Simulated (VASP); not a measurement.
**Potential calculation of AlGaN₂ (part 2 of 2)**

The same run, continued: AlGaN₂ (interface cell, 16 atoms in the cell); Kohn-Sham DFT of a periodic cell, LDA, VASP PAW LDA potentials, recommended, no spin polarisation (VASP 6.6.1); cutoff 220 eV, 3×2×1 k-mesh, Gaussian smearing of 0.05 eV. 

Geometry of the input (Å; fractional positions):
```
3.1562  0.0000  0.0000
0.0000  5.1130  0.0000
0.0000  0.0000  10.9354
Al 0.0000  0.0000  0.1622
Al 0.5000  0.0000  0.4056
Al 0.5000  0.5000  0.0811
Al 0.0000  0.5000  0.3245
N  0.0000  0.6220  0.1622
N  0.5000  0.6220  0.4056
N  0.5000  0.1220  0.0811
N  0.0000  0.1220  0.3245
N  0.0000  0.6220  0.6578
N  0.5000  0.6220  0.9144
N  0.5000  0.1220  0.5722
N  0.0000  0.1220  0.8289
Ga 0.0000  0.0000  0.6578
Ga 0.5000  0.0000  0.9144
Ga 0.5000  0.5000  0.5722
Ga 0.0000  0.5000  0.8289
```

**Parts of OUTCAR, continued**
```
 k-point     1 :       0.0000    0.0000    0.0000
  band No.  band energies     occupation
      1     -10.4295      2.00000
      2      -9.8977      2.00000
      3      -9.8229      2.00000
      4      -9.5015      2.00000
      5      -9.3527      2.00000
      6      -9.1549      2.00000
      7      -8.4561      2.00000
      8      -8.3101      2.00000
      9      -7.9422      2.00000
     10      -7.9222      2.00000
     11      -7.9180      2.00000
     12      -7.8943      2.00000
     13      -7.8365      2.00000
     14      -7.8082      2.00000
     15      -7.8065      2.00000
     16      -7.7533      2.00000
     17      -7.7431      2.00000
     18      -7.7251      2.00000
     19      -7.6970      2.00000
     20      -7.6652      2.00000
     21      -7.6633      2.00000
     22      -7.6475      2.00000
     23      -7.5802      2.00000
     24      -7.5795      2.00000
     25      -7.1055      2.00000
     26      -6.9101      2.00000
     27      -6.1586      2.00000
     28      -6.1023      2.00000
     29      -1.1415      2.00000
     30      -0.7992      2.00000
     31      -0.1720      2.00000
     32      -0.0504      2.00000
     33       0.6540      2.00000
     34       1.5619      2.00000
     35       1.6522      2.00000
     36       1.8031      2.00000
     37       2.6378      2.00000
     38       2.7060      2.00000
     39       3.0854      2.00000
     40       3.4497      2.00000
     41       3.6719      2.00000
     42       3.7163      2.00000
     43       4.4428      2.00000
     44       4.7049      2.00000
     45       4.7352      2.00000
     46       4.7535      2.00000
     47       4.8324      2.00000
     48       4.9244      2.00000
     49       5.3870      2.00000
     50       5.5138      2.00000
     51       5.7706      2.00000
     52       5.7811      2.00000
     53       7.9344      0.00000
     54      10.2750      0.00000
     55      10.3929      0.00000
     56      10.4676      0.00000
     57      10.6457      0.00000
     58      11.0079      0.00000
     59      11.9518      0.00000
     60      11.9742      0.00000
     61      12.3333      0.00000
     62      13.2243      0.00000
     63      13.3021      0.00000
     64      14.2632      0.00000

 k-point     2 :       0.3333    0.0000    0.0000
  band No.  band energies     occupation
      1      -9.7890      2.00000
      2      -9.5376      2.00000
      3      -9.4488      2.00000
      4      -9.4234      2.00000
      5      -9.1271      2.00000
      6      -8.8567      2.00000
      7      -8.4005      2.00000
      8      -7.9727      2.00000
      9      -7.9134      2.00000
     10      -7.8547      2.00000
     11      -7.8302      2.00000
     12      -7.7852      2.00000
     13      -7.7746      2.00000
     14      -7.7481      2.00000
     15      -7.7453      2.00000
     16      -7.7323      2.00000
     17      -7.7208      2.00000
     18      -7.7017      2.00000
     19      -7.6729      2.00000
     20      -7.6645      2.00000
     21      -7.6409      2.00000
     22      -7.5964      2.00000
     23      -7.4514      2.00000
     24      -7.3439      2.00000
     25      -6.9374      2.00000
     26      -6.4487      2.00000
     27      -5.9663      2.00000
     28      -5.8359      2.00000
     29      -0.2965      2.00000
     30      -0.1508      2.00000
     31       0.2557      2.00000
     32       0.3526      2.00000
     33       0.6780      2.00000
     34       0.7626      2.00000
     35       0.9141      2.00000
     36       1.2046      2.00000
     37       1.4495      2.00000
     38       1.4754      2.00000
     39       1.7501      2.00000
     40       1.9018      2.00000
     41       2.7235      2.00000
     42       2.7596      2.00000
     43       2.8307      2.00000
     44       3.0260      2.00000
     45       3.0355      2.00000
     46       3.4811      2.00000
     47       4.0619      2.00000
     48       4.1173      2.00000
     49       4.4157      2.00000
     50       4.6169      2.00000
     51       4.8088      2.00000
     52       4.8481      2.00000
     53      10.2579      0.00000
     54      10.9313      0.00000
     55      11.1368      0.00000
     56      11.1907      0.00000
     57      11.5722      0.00000
     58      11.6445      0.00000
     59      12.1289      0.00000
     60      12.2234      0.00000
     61      12.7570      0.00000
     62      13.3116      0.00000
     63      13.5871      0.00000
     64      13.7451      0.00000

 k-point     3 :       0.0000    0.5000    0.0000
  band No.  band energies     occupation
      1      -9.8268      2.00000
      2      -9.8268      2.00000
      3      -9.5339      2.00000
      4      -9.5339      2.00000
      5      -9.3020      2.00000
      6      -9.3019      2.00000
      7      -8.6547      2.00000
      8      -8.6547      2.00000
      9      -7.8998      2.00000
     10      -7.8998      2.00000
     11      -7.8909      2.00000
     12      -7.8909      2.00000
     13      -7.8157      2.00000
     14      -7.8157      2.00000
     15      -7.8109      2.00000
     16      -7.8108      2.00000
     17      -7.7027      2.00000
     18      -7.7027      2.00000
     19      -7.6501      2.00000
     20      -7.6501      2.00000
     21      -7.6245      2.00000
     22      -7.6245      2.00000
     23      -7.5906      2.00000
     24      -7.5906      2.00000
     25      -7.3657      2.00000
     26      -7.3656      2.00000
     27      -6.6808      2.00000
     28      -6.6808      2.00000
     29      -0.7462      2.00000
     30      -0.7461      2.00000
     31       1.1024      2.00000
     32       1.1025      2.00000
     33       1.1428      2.00000
     34       1.1428      2.00000
     35       1.7896      2.00000
     36       1.7896      2.00000
     37       3.5309      2.00000
     38       3.5309      2.00000
     39       3.6238      2.00000
     40       3.6238      2.00000
     41       3.7592      2.00000
     42       3.7592      2.00000
     43       3.9829      2.00000
     44       3.9829      2.00000
     45       4.1865      2.00000
     46       4.1865      2.00000
     47       4.4656      2.00000
     48       4.4657      2.00000
     49       4.9892      2.00000
     50       4.9893      2.00000
     51       5.1205      2.00000
     52       5.1205      2.00000
     53      10.0329      0.00000
     54      10.0329      0.00000
     55      10.2994      0.00000
     56      10.2995      0.00000
     57      11.1536      0.00000
     58      11.1536      0.00000
     59      11.2525      0.00000
     60      11.2525      0.00000
     61      13.4476      0.00000
     62      13.4476      0.00000
     63      13.8759      0.00000
     64      13.8779      0.00000

 k-point     4 :       0.3333    0.5000    0.0000
  band No.  band energies     occupation
      1      -9.5202      2.00000
      2      -9.5202      2.00000
      3      -9.3632      2.00000
      4      -9.3631      2.00000
      5      -8.8995      2.00000
      6      -8.8994      2.00000
      7      -8.3003      2.00000
      8      -8.3003      2.00000
      9      -7.8593      2.00000
     10      -7.8592      2.00000
     11      -7.8392      2.00000
     12      -7.8391      2.00000
     13      -7.8026      2.00000
     14      -7.8026      2.00000
     15      -7.7189      2.00000
     16      -7.7188      2.00000
     17      -7.6961      2.00000
     18      -7.6961      2.00000
     19      -7.6658      2.00000
     20      -7.6658      2.00000
     21      -7.6392      2.00000
     22      -7.6391      2.00000
     23      -7.2918      2.00000
     24      -7.2917      2.00000
     25      -6.8070      2.00000
     26      -6.8070      2.00000
     27      -6.2706      2.00000
     28      -6.2706      2.00000
     29      -0.3881      2.00000
     30      -0.3881      2.00000
     31      -0.0893      2.00000
     32      -0.0893      2.00000
     33       0.2815      2.00000
     34       0.2815      2.00000
     35       0.9210      2.00000
     36       0.9210      2.00000
     37       1.4663      2.00000
     38       1.4663      2.00000
     39       3.3119      2.00000
     40       3.3119      2.00000
     41       3.4104      2.00000
     42       3.4105      2.00000
     43       3.5854      2.00000
     44       3.5854      2.00000
     45       3.9876      2.00000
     46       3.9876      2.00000
     47       4.0634      2.00000
     48       4.0634      2.00000
     49       4.1322      2.00000
     50       4.1322      2.00000
     51       4.4942      2.00000
     52       4.4942      2.00000
     53      10.6055      0.00000
     54      10.6055      0.00000
     55      10.6141      0.00000
     56      10.6141      0.00000
     57      11.5433      0.00000
     58      11.5433      0.00000
     59      12.2737      0.00000
     60      12.2737      0.00000
     61      12.7962      0.00000
     62      12.7962      0.00000
     63      13.4183      0.00000
     64      13.4184      0.00000

------------------------ aborting loop because EDIFF is reached ----------------------------------------

  FORCE on cell =-STRESS in cart. coord.  units (eV):
  Direction    XX          YY          ZZ          XY          YZ          ZX
  --------------------------------------------------------------------------------------
  -------------------------------------------------------------------------------------
  Total      -87.7143670    -89.8144738    -89.9311569      0.0000000      0.0000000      0.0000000
  in kB     -796.3715180   -815.4386938   -816.4980769      0.0000000      0.0000000      0.0000000
  external PRESSURE =    -809.4360963 kB  Pullay stress =       0.0000000 kB

 VOLUME and BASIS-vectors are now :
 -----------------------------------------------------------------------------
  energy-cutoff  :      220.00
  volume of cell :      176.47
      direct lattice vectors                 reciprocal lattice vectors
     3.156157756  0.000000000  0.000000000     0.316840943  0.000000000  0.000000000
     0.000000000  5.112975564  0.000000000     0.000000000  0.195580829  0.000000000
     0.000000000  0.000000000 10.935362318     0.000000000  0.000000000  0.091446444

 POSITION                                       TOTAL-FORCE (eV/Angst)
 -----------------------------------------------------------------------------------
      0.00000      0.00000      1.77407         0.000000     -0.059516     -0.423513
      1.57808      0.00000      4.43518         0.000000      0.024955      0.359477
      1.57808      2.55649      0.88704         0.000000      0.024955     -0.359477
      0.00000      2.55649      3.54815         0.000000     -0.059516      0.423513
      0.00000      3.18027      1.77407         0.000000      0.087769     -0.349643
      1.57808      3.18027      4.43518         0.000000      0.260790     -0.625500
      1.57808      0.62378      0.88704         0.000000      0.260790      0.625500
      0.00000      0.62378      3.54815         0.000000      0.087769      0.349643
      0.00000      3.18027      7.19327         0.000000     -0.141111      0.334522
      1.57808      3.18027      9.99984         0.000000     -0.325639      0.647497
      1.57808      0.62378      6.25775         0.000000     -0.325639     -0.647497
      0.00000      0.62378      9.06432         0.000000     -0.141111     -0.334522
      0.00000      0.00000      7.19327         0.000000      0.125169      0.381136
      1.57808      0.00000      9.99984         0.000000      0.027582     -0.400024
      1.57808      2.55649      6.25775         0.000000      0.027582      0.400024
      0.00000      2.55649      9.06432         0.000000      0.125169     -0.381136
 -----------------------------------------------------------------------------------
    total drift:                                0.000000      0.002423     -0.001206

  FREE ENERGIE OF THE ION-ELECTRON SYSTEM (eV)
  ---------------------------------------------------
  free  energy   TOTEN  =      -118.8726118018 eV

  energy  without entropy=     -118.8726118018  energy(sigma->0) =     -118.87261180
```

**CONTCAR**
```
AlGaN2
   1.00000000000000
     3.1561577556999998    0.0000000000000000    0.0000000000000000
     0.0000000000000000    5.1129755643000001    0.0000000000000000
     0.0000000000000000    0.0000000000000000   10.9353623175999992
  Al              N               Ga
     4     8     4
Direct
     0.0000000000000000    0.0000000000000000    0.1622327526999996
     0.5000000000000000    0.0000000000000000    0.4055818818000034
     0.5000000000000000    0.5000000000000000    0.0811163763999971
     0.0000000000000000    0.5000000000000000    0.3244655055000010
     0.0000000000000000    0.6219999999999999    0.1622327526999996
     0.5000000000000000    0.6219999999999999    0.4055818818000034
     0.5000000000000000    0.1219999999999999    0.0811163763999971
     0.0000000000000000    0.1219999999999999    0.3244655055000010
     0.0000000000000000    0.6219999999999999    0.6577988387999980
     0.5000000000000000    0.6219999999999999    0.9144497097000013
     0.5000000000000000    0.1219999999999999    0.5722485484999993
     0.0000000000000000    0.1219999999999999    0.8288994194000026
     0.0000000000000000    0.0000000000000000    0.6577988387999980
     0.5000000000000000    0.0000000000000000    0.9144497097000013
     0.5000000000000000    0.5000000000000000    0.5722485484999993
     0.0000000000000000    0.5000000000000000    0.8288994194000026

  0.00000000E+00  0.00000000E+00  0.00000000E+00
  0.00000000E+00  0.00000000E+00  0.00000000E+00
  0.00000000E+00  0.00000000E+00  0.00000000E+00
  0.00000000E+00  0.00000000E+00  0.00000000E+00
  0.00000000E+00  0.00000000E+00  0.00000000E+00
  0.00000000E+00  0.00000000E+00  0.00000000E+00
  0.00000000E+00  0.00000000E+00  0.00000000E+00
  0.00000000E+00  0.00000000E+00  0.00000000E+00
  0.00000000E+00  0.00000000E+00  0.00000000E+00
  0.00000000E+00  0.00000000E+00  0.00000000E+00
  0.00000000E+00  0.00000000E+00  0.00000000E+00
  0.00000000E+00  0.00000000E+00  0.00000000E+00
  0.00000000E+00  0.00000000E+00  0.00000000E+00
  0.00000000E+00  0.00000000E+00  0.00000000E+00
  0.00000000E+00  0.00000000E+00  0.00000000E+00
  0.00000000E+00  0.00000000E+00  0.00000000E+00
```

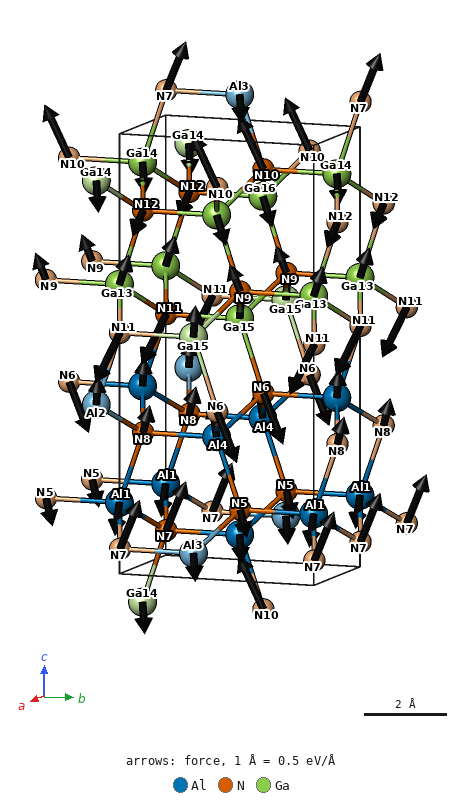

Figure 1. Forces on the atoms as black arrows (ball-and-stick view of the cell of the calculation, seen slightly off an axis; neighbours outside the cell are drawn fainter; atoms are numbered from 1 in the order of the input). The largest act on N10, N11 (0.72 eV/Å); N6, N7 (0.68 eV/Å); Al1, Al4 (0.43 eV/Å); all 4 Ga atoms (0.40 eV/Å), among others. 

Cost: the VASP run behind this (16 atoms in its input) needed 6 s (wall time) on 8 MPI ranks of AMD EPYC 7R13 (Zen 3). Launch command: `mpirun -np 8 vasp_std > vasp.out`. The host was shared with other jobs, which can slow a run.

Refining the calculation:

There is a fault in the input of the VASP run above. ENCUT = 220 eV lies below the default cutoff (ENMAX) of the N potential. An incomplete basis shows most in the stress, where it acts as a false pressure (Pulay stress), and so also in a relaxed cell. The usual choice for stresses is about 1.3 times the largest ENMAX.

The run was repeated with this line in the INCAR, and nothing else changed:

```
ENCUT = 520
```

|  | first run | second run |
| --- | --- | --- |
| pressure (GPa) | -80.94 | -6.16 |
| gap on the k mesh (eV) | 2.15 | 2.68 |
| largest force on an atom (eV/Å) | 0.725 | 0.664 |

With the change the pressure rises by 74.78 GPa and the gap rises by 0.53 eV. As far as this setting goes, the second run's values are the better ones. The other settings and the input cell are as before, and weren't tested.

Both runs used VASP 6.6.1, the later one in a build with local bug fixes that don't change this comparison. The second took 39 s on one core of an Intel Xeon 6975P-C, on a shared host.
